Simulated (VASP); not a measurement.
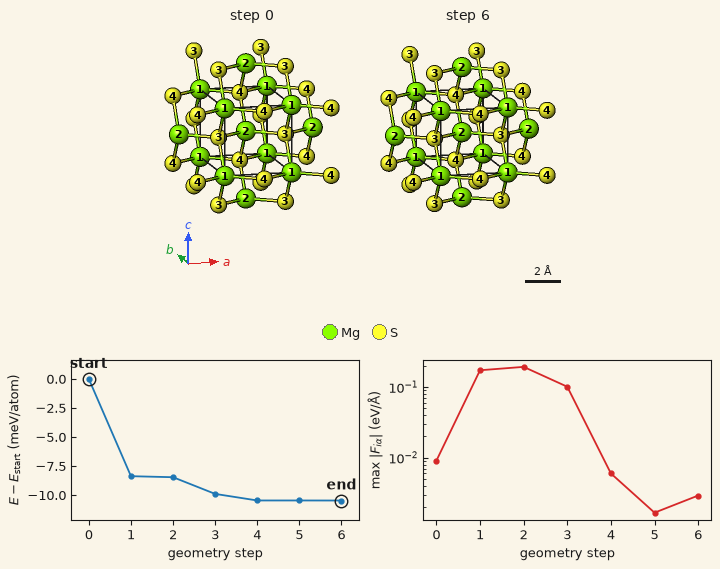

First and last geometry of a relaxation of crystalline MgS (a generated structure, set up in Imm2), with the history of the run. The picture is a ball-and-stick view of the cell of the calculation, seen slightly off an axis.

The run lets the atoms and part of the cell move.

The calculation used Kohn-Sham DFT of a periodic cell, LDA, VASP PAW LDA potentials, recommended in VASP 6.6.1.

Input
```
SYSTEM = MgS
  PREC = Accurate
  ENCUT = 220
  EDIFF = 1E-6
  ISMEAR = 0
  SIGMA = 0.02
  LREAL = .False.
  LASPH = .True.
  NELM = 80
  ALGO = Normal
  ISIF = 3
  LWAVE = .False.
  LCHARG = .False.
  IBRION = 2
  NSW = 40
  EDIFFG = -0.005
  LATTICE_CONSTRAINTS = .FALSE. .FALSE. .TRUE.
```

Launched with:
```bash
cat potpaw_LDA.64/Mg/POTCAR potpaw_LDA.64/S/POTCAR > POTCAR
mpirun -np 1 vasp_std > vasp.out
```

Q: Read the history and describe the run.

A: It converged. The energy falls by 10.5 meV per atom in 6 geometry steps. Largest force component: 0.0091 eV/Å at the start, 0.0029 eV/Å at the end. Pressure: −4.24 GPa at the start and −1.95 GPa at the end. The largest moves relative to the cell, 0.021 Å, are those of Mg1, Mg2, S3 and S4. Mg1 goes along −b. Largest moves by element: Mg 0.021 Å, S 0.021 Å. Cell: a unchanged at 4.010 Å, b unchanged at 5.671 Å, c 4.003 → 3.856 Å (−3.7 %). Volume −3.7 %. Some distances before and after: Mg1–S3 2.453 → 2.418 Å, Mg1–S4 2.455 → 2.432 Å. Bond angles that change, for instance: S3–Mg1–S3 109.4° → 105.8°, Mg1–S3–Mg1 109.4° → 105.8°. The space group (tolerance 0.01 Å) goes from F-43m (No. 216) to Imm2 (No. 44).

The LDA cell relaxation behind this (4 atoms in its input) took 5.9 s of wall time on one MPI rank of Intel Xeon 6975P-C (Granite Rapids). The host was shared with other jobs, which can slow a run.

A closer look at the VASP input:

A setting needs another look in the VASP run above. ENCUT = 220 eV lies below the default cutoff (ENMAX) of the S potential. An incomplete basis shows most in the stress, where it acts as a false pressure (Pulay stress), and so also in a relaxed cell. The usual choice for stresses is about 1.3 times the largest ENMAX.

The run was repeated with this line in the INCAR, all else as before:

```
ENCUT = 340
```

|  | first run | second run |
| --- | --- | --- |
| relaxed volume per atom (Å³) | 21.92 | 22.26 |
| relaxed length of the third cell vector (Å) | 3.856 | 3.915 |

With the change the relaxed volume per atom grows by 0.34 Å³ (1.6 %). As far as this setting goes, the second run's values are the better ones. The other settings and the input cell are as before, and weren't tested. Both runs hold part of the cell fixed (LATTICE_CONSTRAINTS).

Both runs used VASP 6.6.1, the later one in a build with local bug fixes that don't change this comparison. The second took 6.7 s on one core of an Intel Xeon 6975P-C, on a shared host.
